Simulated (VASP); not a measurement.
**Geometry relaxation, with input and output: C (part 3 of 4)**

Continued. System: C (P6₃/mmc, 4 atoms in the cell). Method: Kohn-Sham DFT of a periodic cell, PBE with D3(BJ), VASP PAW PBE potentials, recommended, no spin polarisation (VASP 6.6.1); cutoff 200 eV, 15×15×4 k-mesh, Gaussian smearing of 0.02 eV. The structure derives from a Materials Project entry.

Geometry of the input (Å; fractional positions):
```
2.4673  0.0000  0.0000
-1.2336  2.1367  0.0000
0.0000  0.0000  7.8031
C  0.0000  0.0000  0.2500
C  0.0000  0.0000  0.7500
C  0.3333  0.6667  0.2500
C  0.6667  0.3333  0.7500
```

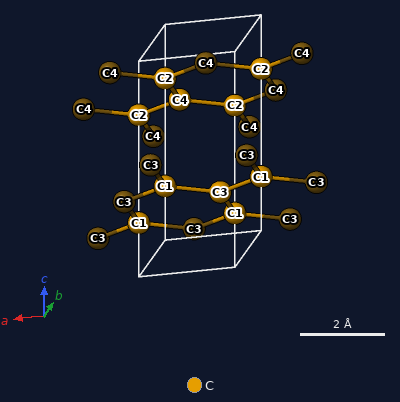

Figure 1. The geometry at step 7, counting from 0 (ball-and-stick view of the cell of the calculation, seen at an oblique angle; neighbours outside the cell are drawn fainter; atoms are numbered from 1 in the order of the input).

Parts of OUTCAR, continued
```
 k-point     5 :       0.2667    0.0000    0.0000
  band No.  band energies     occupation
      1     -14.5287      2.00000
      2     -14.4330      2.00000
      3      -3.4686      2.00000
      4      -3.4285      2.00000
      5      -2.1031      2.00000
      6      -1.1527      2.00000
      7      -0.4518      2.00000
      8      -0.2789      2.00000
      9      10.1991      0.00000
     10      12.6995      0.00000
     11      13.2344      0.00000
     12      14.0369      0.00000

 [... the levels of 18 k-points are left out ...]

 k-point    24 :       0.4000    0.2000    0.0000
  band No.  band energies     occupation
      1      -9.7073      2.00000
      2      -9.6661      2.00000
      3      -8.9221      2.00000
      4      -8.9078      2.00000
      5      -4.6897      2.00000
      6      -4.6753      2.00000
      7       3.0541      2.00000
      8       3.4000      2.00000
      9       6.2914      0.00000
     10       6.5115      0.00000
     11      16.9201      0.00000
     12      17.1912      0.00000

 [... further k-points ...]

------------------------ aborting loop because EDIFF is reached ----------------------------------------

 Edisp (eV)   -0.52161

 E8    (eV) :    -0.1460

  FORCE on cell =-STRESS in cart. coord.  units (eV):
  Direction    XX          YY          ZZ          XY          YZ          ZX
  --------------------------------------------------------------------------------------
  -------------------------------------------------------------------------------------
  Total       2.56105     2.56105   -12.69011    -0.00000     0.00000     0.00000
  in kB     116.08659   116.08659  -575.21401    -0.00000     0.00000     0.00000
  external pressure =     -114.35 kB  Pullay stress =        0.00 kB

 VOLUME and BASIS-vectors are now :
 -----------------------------------------------------------------------------
  energy-cutoff  :      200.00
  volume of cell :       35.35
      direct lattice vectors                 reciprocal lattice vectors
     2.345819419  0.000000000  0.000000000     0.426290273  0.246118804 -0.000000000
    -1.172909710  2.031539210  0.000000000     0.000000000  0.492237607 -0.000000000
     0.000000000  0.000000000  7.416974393     0.000000000  0.000000000  0.134825867

 POSITION                                       TOTAL-FORCE (eV/Angst)
 -----------------------------------------------------------------------------------
      0.00000      0.00000      1.85424        -0.000000      0.000000     -0.000000
      0.00000      0.00000      5.56273         0.000000      0.000000     -0.000000
     -0.00000      1.35436      1.85424        -0.000000      0.000000     -0.000000
      1.17291      0.67718      5.56273         0.000000     -0.000000      0.000000
 -----------------------------------------------------------------------------------
    total drift:                                0.000000     -0.000000      0.000000

  FREE ENERGIE OF THE ION-ELECTRON SYSTEM (eV)
  ---------------------------------------------------
  free  energy   TOTEN  =       -37.8763976935 eV

  energy  without entropy=      -37.8762964655  energy(sigma->0) =      -37.87634708

[... ionic steps 4 to 14 ...]

--------------------------------------- Ionic step       15  -------------------------------------------

 number of electron      16.0000031 magnetization

------------------------ aborting loop because EDIFF is reached ----------------------------------------

 Edisp (eV)   -0.73097

 E8    (eV) :    -0.2110

  FORCE on cell =-STRESS in cart. coord.  units (eV):
  Direction    XX          YY          ZZ          XY          YZ          ZX
  --------------------------------------------------------------------------------------
  -------------------------------------------------------------------------------------
  Total       0.02166     0.02166     0.00071    -0.00000    -0.00000     0.00000
  in kB       1.28293     1.28293     0.04190    -0.00000    -0.00000     0.00000
  external pressure =        0.87 kB  Pullay stress =        0.00 kB

 VOLUME and BASIS-vectors are now :
 -----------------------------------------------------------------------------
  energy-cutoff  :      200.00
  volume of cell :       27.05
      direct lattice vectors                 reciprocal lattice vectors
     2.371763004 -0.000000000  0.000000000     0.421627287  0.243426627  0.000000000
    -1.185881502  2.054007014 -0.000000000     0.000000000  0.486853255  0.000000000
     0.000000000 -0.000000000  5.551940618     0.000000000  0.000000000  0.180117200

 POSITION                                       TOTAL-FORCE (eV/Angst)
 -----------------------------------------------------------------------------------
      0.00000     -0.00000      1.38799         0.000000     -0.000000      0.000000
      0.00000     -0.00000      4.16396        -0.000000      0.000000      0.000000
     -0.00000      1.36934      1.38799        -0.000000     -0.000000     -0.000000
      1.18588      0.68467      4.16396         0.000000      0.000000     -0.000000
 -----------------------------------------------------------------------------------
    total drift:                                0.000000     -0.000000      0.000000

  FREE ENERGIE OF THE ION-ELECTRON SYSTEM (eV)
  ---------------------------------------------------
  free  energy   TOTEN  =       -39.7113232897 eV

  energy  without entropy=      -39.7112208329  energy(sigma->0) =      -39.71127206

--------------------------------------- Ionic step       16  -------------------------------------------

 number of electron      16.0000031 magnetization

------------------------ aborting loop because EDIFF is reached ----------------------------------------

 Edisp (eV)   -0.73118

 E8    (eV) :    -0.2110

  FORCE on cell =-STRESS in cart. coord.  units (eV):
  Direction    XX          YY          ZZ          XY          YZ          ZX
  --------------------------------------------------------------------------------------
  -------------------------------------------------------------------------------------
  Total      -0.05499    -0.05499    -0.01005     0.00000    -0.00000     0.00000
  in kB      -3.25529    -3.25529    -0.59469     0.00000    -0.00000     0.00000
  external pressure =       -2.37 kB  Pullay stress =        0.00 kB

 VOLUME and BASIS-vectors are now :
 -----------------------------------------------------------------------------
  energy-cutoff  :      200.00
  volume of cell :       27.06
      direct lattice vectors                 reciprocal lattice vectors
     2.372260919 -0.000000000  0.000000000     0.421538791  0.243375535  0.000000000
    -1.186130459  2.054438220 -0.000000000     0.000000000  0.486751069  0.000000000
     0.000000000 -0.000000000  5.553013645     0.000000000  0.000000000  0.180082396

 POSITION                                       TOTAL-FORCE (eV/Angst)
 -----------------------------------------------------------------------------------
      0.00000     -0.00000      1.38825        -0.000000     -0.000000      0.000000
      0.00000     -0.00000      4.16476        -0.000000      0.000000      0.000000
     -0.00000      1.36963      1.38825        -0.000000      0.000000     -0.000000
      1.18613      0.68481      4.16476         0.000000     -0.000000      0.000000
 -----------------------------------------------------------------------------------
    total drift:                                0.000000     -0.000000      0.000000

  FREE ENERGIE OF THE ION-ELECTRON SYSTEM (eV)
  ---------------------------------------------------
  free  energy   TOTEN  =       -39.7113149126 eV

  energy  without entropy=      -39.7112121537  energy(sigma->0) =      -39.71126353

--------------------------------------- Ionic step       17  -------------------------------------------

 number of electron      16.0000031 magnetization

 Free energy of the ion-electron system (eV)
  ---------------------------------------------------
  ext. energy  EPLUGINS =         0.00000000
  ---------------------------------------------------
  free energy    TOTEN  =       -38.98030084 eV

  energy without entropy =      -38.98019831  energy(sigma->0) =      -38.98024957

 E-fermi :   7.2420     XC(G=0): -11.9009

 val. band max:        7.2339540936   @ k =   0.3333   0.3333   0.2500
 cond. band min:       7.2627123309   @ k =   0.3333   0.3333   0.5000
 fundamental gap:      0.0287582372
 Fermi energy:         7.2419632897

 k-point     1 :       0.0000    0.0000    0.0000
  band No.  band energies     occupation
      1     -13.7776      2.00000
      2     -12.7185      2.00000
      3      -3.0945      2.00000
      4       1.3660      2.00000
      5       4.9014      2.00000
      6       4.9014      2.00000
      7       4.9902      2.00000
      8       4.9902      2.00000
      9      13.5536      0.00000
     10      16.8708      0.00000
     11      16.8708      0.00000
     12      17.0766      0.00000

 k-point     2 :       0.0667    0.0000    0.0000
  band No.  band energies     occupation
      1     -13.6614      2.00000
      2     -12.6079      2.00000
      3      -2.9510      2.00000
      4       1.4966      2.00000
      5       4.3981      2.00000
      6       4.5656      2.00000
      7       4.6285      2.00000
      8       4.7537      2.00000
      9      13.6769      0.00000
     10      16.8827      0.00000
     11      17.1518      0.00000
     12      17.3898      0.00000

 k-point     3 :       0.1333    0.0000    0.0000
  band No.  band energies     occupation
      1     -13.3135      2.00000
      2     -12.2766      2.00000
      3      -2.5222      2.00000
      4       1.9183      2.00000
      5       3.0907      2.00000
      6       3.3485      2.00000
      7       3.9633      2.00000
      8       4.1810      2.00000
      9      14.0538      0.00000
     10      16.7782      0.00000
     11      17.2948      0.00000
     12      18.2638      0.00000

 k-point     4 :       0.2000    0.0000    0.0000
  band No.  band energies     occupation
      1     -12.7360      2.00000
      2     -11.7279      2.00000
      3      -1.8167      2.00000
      4       1.1928      2.00000
      5       1.6667      2.00000
      6       2.5311      2.00000
      7       3.1558      2.00000
      8       3.4029      2.00000
      9      14.6806      0.00000
     10      16.2894      0.00000
     11      16.4646      0.00000
     12      17.2581      0.00000

 k-point     5 :       0.2667    0.0000    0.0000
  band No.  band energies     occupation
      1     -11.9373      2.00000
      2     -10.9707      2.00000
      3      -0.8972      2.00000
      4      -0.8508      2.00000
      5      -0.4279      2.00000
      6       2.2818      2.00000
      7       2.6489      2.00000
      8       3.3559      2.00000
      9      14.0121      0.00000
     10      15.4807      0.00000
     11      16.0046      0.00000
     12      16.0710      0.00000

 [... the levels of 18 k-points are left out ...]

 k-point    24 :       0.4000    0.2000    0.0000
  band No.  band energies     occupation
      1      -7.0750      2.00000
      2      -6.7204      2.00000
      3      -5.9487      2.00000
      4      -5.7454      2.00000
      5      -1.9754      2.00000
      6      -1.6368      2.00000
      7       4.4588      2.00000
      8       5.9065      2.00000
      9       9.1895      0.00000
     10       9.3960      0.00000
     11      18.9924      0.00000
     12      20.4992      0.00000

 [... further k-points ...]

------------------------ aborting loop because EDIFF is reached ----------------------------------------

 Edisp (eV)   -0.73102

 E8    (eV) :    -0.2110

  FORCE on cell =-STRESS in cart. coord.  units (eV):
  Direction    XX          YY          ZZ          XY          YZ          ZX
  --------------------------------------------------------------------------------------
  -------------------------------------------------------------------------------------
  Total       0.00233     0.00233    -0.00182     0.00000     0.00000     0.00000
  in kB       0.13826     0.13826    -0.10800     0.00000     0.00000     0.00000
  external pressure =        0.06 kB  Pullay stress =        0.00 kB

 VOLUME and BASIS-vectors are now :
 -----------------------------------------------------------------------------
  energy-cutoff  :      200.00
  volume of cell :       27.05
      direct lattice vectors                 reciprocal lattice vectors
     2.371889268 -0.000000000  0.000000000     0.421604842  0.243413669  0.000000000
    -1.185944634  2.054116362 -0.000000000     0.000000000  0.486827338  0.000000000
     0.000000000 -0.000000000  5.552212722     0.000000000  0.000000000  0.180108373

 POSITION                                       TOTAL-FORCE (eV/Angst)
 -----------------------------------------------------------------------------------
      0.00000     -0.00000      1.38805         0.000000     -0.000000      0.000000
      0.00000     -0.00000      4.16416        -0.000000      0.000000     -0.000000
     -0.00000      1.36941      1.38805         0.000000     -0.000000     -0.000000
      1.18594      0.68471      4.16416        -0.000000      0.000000      0.000000
 -----------------------------------------------------------------------------------
    total drift:                                0.000000     -0.000000      0.000000

  FREE ENERGIE OF THE ION-ELECTRON SYSTEM (eV)
  ---------------------------------------------------
  free  energy   TOTEN  =       -39.7113244362 eV

  energy  without entropy=      -39.7112219036  energy(sigma->0) =      -39.71127317

 reached required accuracy - stopping structural energy minimisation
```

CONTCAR
```
C
   1.00000000000000
     2.3718892682902073   -0.0000000000000000    0.0000000000000000
    -1.1859446341451036    2.0541163615666873   -0.0000000000000000
     0.0000000000000000   -0.0000000000000000    5.5522127223012552
  C
     4
Direct
     0.0000000000000000    0.0000000000000000    0.2500000000000000
     0.0000000000000000    0.0000000000000000    0.7500000000000000
     0.3333333300000021    0.6666666699999979    0.2500000000000000
     0.6666666699999979    0.3333333300000021    0.7500000000000000

  0.00000000E+00  0.00000000E+00  0.00000000E+00
  0.00000000E+00  0.00000000E+00  0.00000000E+00
  0.00000000E+00  0.00000000E+00  0.00000000E+00
  0.00000000E+00  0.00000000E+00  0.00000000E+00
```

Trajectory as extended XYZ (Å, eV, eV/Å), 17 frames, from step=0 to step=16
```
4
Lattice="2.4673 0.0000 0.0000 -1.2336 2.1367 0.0000 0.0000 0.0000 7.8031" Properties=species:S:1:pos:R:3:forces:R:3 step=0 energy=-36.47205
C     0.0000    0.0000    1.9508    0.0000   0.0000   0.0000
C     0.0000    0.0000    5.8523    0.0000   0.0000   0.0000
C     0.0000    1.4245    1.9508    0.0000   0.0000   0.0000
C     1.2336    0.7122    5.8523    0.0000   0.0000   0.0000
4
Lattice="2.0035 0.0000 0.0000 -1.0018 1.7351 0.0000 0.0000 0.0000 6.3289" Properties=species:S:1:pos:R:3:forces:R:3 step=1 energy=-26.96876
C     0.0000    0.0000    1.5822    0.0000   0.0000   0.0000
C     1.0017    1.7351    4.7467    0.0000   0.0000   0.0000
C     0.0000    1.1567    1.5822    0.0000   0.0000   0.0000
C     1.0017    0.5784    4.7467    0.0000   0.0000   0.0000
4
Lattice="2.3458 0.0000 0.0000 -1.1729 2.0315 0.0000 0.0000 0.0000 7.4170" Properties=species:S:1:pos:R:3:forces:R:3 step=2 energy=-37.87640
C     0.0000    0.0000    1.8542    0.0000   0.0000   0.0000
C     0.0000    0.0000    5.5627    0.0000   0.0000   0.0000
C     0.0000    1.3544    1.8542    0.0000   0.0000   0.0000
C     1.1729    0.6772    5.5627    0.0000   0.0000   0.0000
4
Lattice="2.3303 0.0000 0.0000 -1.1652 2.0181 0.0000 0.0000 0.0000 7.3677" Properties=species:S:1:pos:R:3:forces:R:3 step=3 energy=-37.90913
C     0.0000    0.0000    1.8419    0.0000   0.0000   0.0000
C     1.1652    2.0181    5.5258    0.0000   0.0000   0.0000
C     0.0000    1.3454    1.8419    0.0000   0.0000   0.0000
C     1.1652    0.6727    5.5258    0.0000   0.0000   0.0000
4
Lattice="2.3663 -0.0000 0.0000 -1.1832 2.0493 -0.0000 -0.0000 0.0000 6.1556" Properties=species:S:1:pos:R:3:forces:R:3 step=4 energy=-39.47097
C    -1.1832    2.0493    1.5389    0.0000   0.0000   0.0000
C     0.0000    0.0000    4.6167    0.0000   0.0000   0.0000
C     0.0000    1.3662    1.5389    0.0000   0.0000   0.0000
C     1.1832    0.6831    4.6167    0.0000   0.0000   0.0000
4
Lattice="2.3786 -0.0000 0.0000 -1.1893 2.0600 -0.0000 -0.0000 0.0000 5.7397" Properties=species:S:1:pos:R:3:forces:R:3 step=5 energy=-39.68142
C     0.0000    0.0000    1.4349    0.0000   0.0000   0.0000
C     2.3786    0.0000    4.3048    0.0000   0.0000   0.0000
C     0.0000    1.3733    1.4349    0.0000   0.0000   0.0000
C     1.1893    0.6867    4.3048    0.0000   0.0000   0.0000
4
Lattice="2.3839 -0.0000 0.0000 -1.1919 2.0645 -0.0000 -0.0000 0.0000 5.5639" Properties=species:S:1:pos:R:3:forces:R:3 step=6 energy=-39.70195
C    -1.1919    2.0645    1.3910    0.0000   0.0000   0.0000
C     0.0000    0.0000    4.1729    0.0000   0.0000   0.0000
C     0.0000    1.3763    1.3910    0.0000   0.0000   0.0000
C     1.1919    0.6882    4.1729    0.0000   0.0000   0.0000
4
Lattice="2.3828 -0.0000 0.0000 -1.1914 2.0636 -0.0000 -0.0000 0.0000 5.5999" Properties=species:S:1:pos:R:3:forces:R:3 step=7 energy=-39.70160
C     0.0000    0.0000    1.4000    0.0000   0.0000   0.0000
C     0.0000    0.0000    4.2000    0.0000   0.0000   0.0000
C     0.0000    1.3757    1.4000    0.0000   0.0000   0.0000
C     1.1914    0.6879    4.2000    0.0000   0.0000   0.0000
4
Lattice="2.3404 -0.0000 -0.0000 -1.1702 2.0269 0.0000 0.0000 -0.0000 5.4836" Properties=species:S:1:pos:R:3:forces:R:3 step=8 energy=-39.64235
C    -1.1702    2.0269    1.3709    0.0000   0.0000   0.0000
C     0.0000    0.0000    4.1127    0.0000   0.0000   0.0000
C     0.0000    1.3513    1.3709    0.0000   0.0000   0.0000
C     1.1702    0.6756    4.1127    0.0000   0.0000   0.0000
4
Lattice="2.3715 -0.0000 -0.0000 -1.1857 2.0538 -0.0000 0.0000 -0.0000 5.5689" Properties=species:S:1:pos:R:3:forces:R:3 step=9 energy=-39.71110
C     0.0000    0.0000    1.3922    0.0000   0.0000   0.0000
C     0.0000    0.0000    4.1766    0.0000   0.0000   0.0000
C     0.0000    1.3692    1.3922    0.0000   0.0000   0.0000
C     1.1857    0.6846    4.1766    0.0000   0.0000   0.0000
4
Lattice="2.3712 -0.0000 -0.0000 -1.1856 2.0536 -0.0000 0.0000 -0.0000 5.5682" Properties=species:S:1:pos:R:3:forces:R:3 step=10 energy=-39.71110
C    -1.1856    2.0536    1.3921    0.0000   0.0000   0.0000
C     0.0000    0.0000    4.1762    0.0000   0.0000   0.0000
C     0.0000    1.3690    1.3921    0.0000   0.0000   0.0000
C     1.1856    0.6845    4.1762    0.0000   0.0000   0.0000
4
Lattice="2.3716 -0.0000 0.0000 -1.1858 2.0539 -0.0000 0.0000 -0.0000 5.5561" Properties=species:S:1:pos:R:3:forces:R:3 step=11 energy=-39.71131
C     0.0000    0.0000    1.3890    0.0000   0.0000   0.0000
C     0.0000    0.0000    4.1671    0.0000   0.0000   0.0000
C     0.0000    1.3693    1.3890    0.0000   0.0000   0.0000
C     1.1858    0.6846    4.1671    0.0000   0.0000   0.0000
4
Lattice="2.3718 -0.0000 0.0000 -1.1859 2.0541 -0.0000 0.0000 -0.0000 5.5497" Properties=species:S:1:pos:R:3:forces:R:3 step=12 energy=-39.71131
C     0.0000    0.0000    1.3874    0.0000   0.0000   0.0000
C     0.0000    0.0000    4.1623    0.0000   0.0000   0.0000
C     0.0000    1.3694    1.3874    0.0000   0.0000   0.0000
C     1.1859    0.6847    4.1623    0.0000   0.0000   0.0000
4
Lattice="2.3718 -0.0000 0.0000 -1.1859 2.0540 -0.0000 0.0000 -0.0000 5.5516" Properties=species:S:1:pos:R:3:forces:R:3 step=13 energy=-39.71132
C     0.0000    0.0000    1.3879    0.0000   0.0000   0.0000
C     0.0000    0.0000    4.1637    0.0000   0.0000   0.0000
C     0.0000    1.3693    1.3879    0.0000   0.0000   0.0000
C     1.1859    0.6847    4.1637    0.0000   0.0000   0.0000
4
Lattice="2.3718 -0.0000 0.0000 -1.1859 2.0540 -0.0000 0.0000 -0.0000 5.5519" Properties=species:S:1:pos:R:3:forces:R:3 step=14 energy=-39.71132
C     0.0000    0.0000    1.3880    0.0000   0.0000   0.0000
C     0.0000    0.0000    4.1640    0.0000   0.0000   0.0000
C     0.0000    1.3693    1.3880    0.0000   0.0000   0.0000
C     1.1859    0.6847    4.1640    0.0000   0.0000   0.0000
```

The PBE+D3(BJ) cell relaxation behind this (4 atoms in its input) took 34 s of wall time on 4 MPI ranks of Intel Xeon Platinum 8375C (Ice Lake). Launch command: `mpirun -np 4 vasp_std > vasp.out`. The host was shared with other jobs, which can slow a run.

In VASP's log, the TOTEN of an electronic step leaves out the dispersion correction, which the final TOTEN includes.

Checking the settings:

A setting needs another look in the VASP run above. ENCUT = 200 eV lies below the default cutoff (ENMAX) of the C potential. An incomplete basis shows most in the stress, where it acts as a false pressure (Pulay stress), and so also in a relaxed cell. The usual choice for stresses is about 1.3 times the largest ENMAX.

The run was repeated with this line in the INCAR, all else as before:

```
ENCUT = 520
```

|  | first run | second run |
| --- | --- | --- |
| relaxed volume per atom (Å³) | 6.76 | 8.80 |
| relaxed length of the first cell vector (Å) | 2.372 | 2.466 |
| relaxed length of the third cell vector (Å) | 5.552 | 6.680 |

With the change the relaxed volume per atom grows by 2.04 Å³ (30 %). As far as this setting goes, the second run's values are the better ones. But the second run ends far from its input cell, whose plane waves it kept, so it should be relaxed again from there. The other settings and the input cell are as before, and weren't tested. The table's cell vectors are those of the input file, which needn't be the axes named or drawn above.

Both runs used VASP 6.6.1, the later one in a build with local bug fixes that don't change this comparison. The second took 174 s on one core of an Intel Xeon 6975P-C, on a shared host.
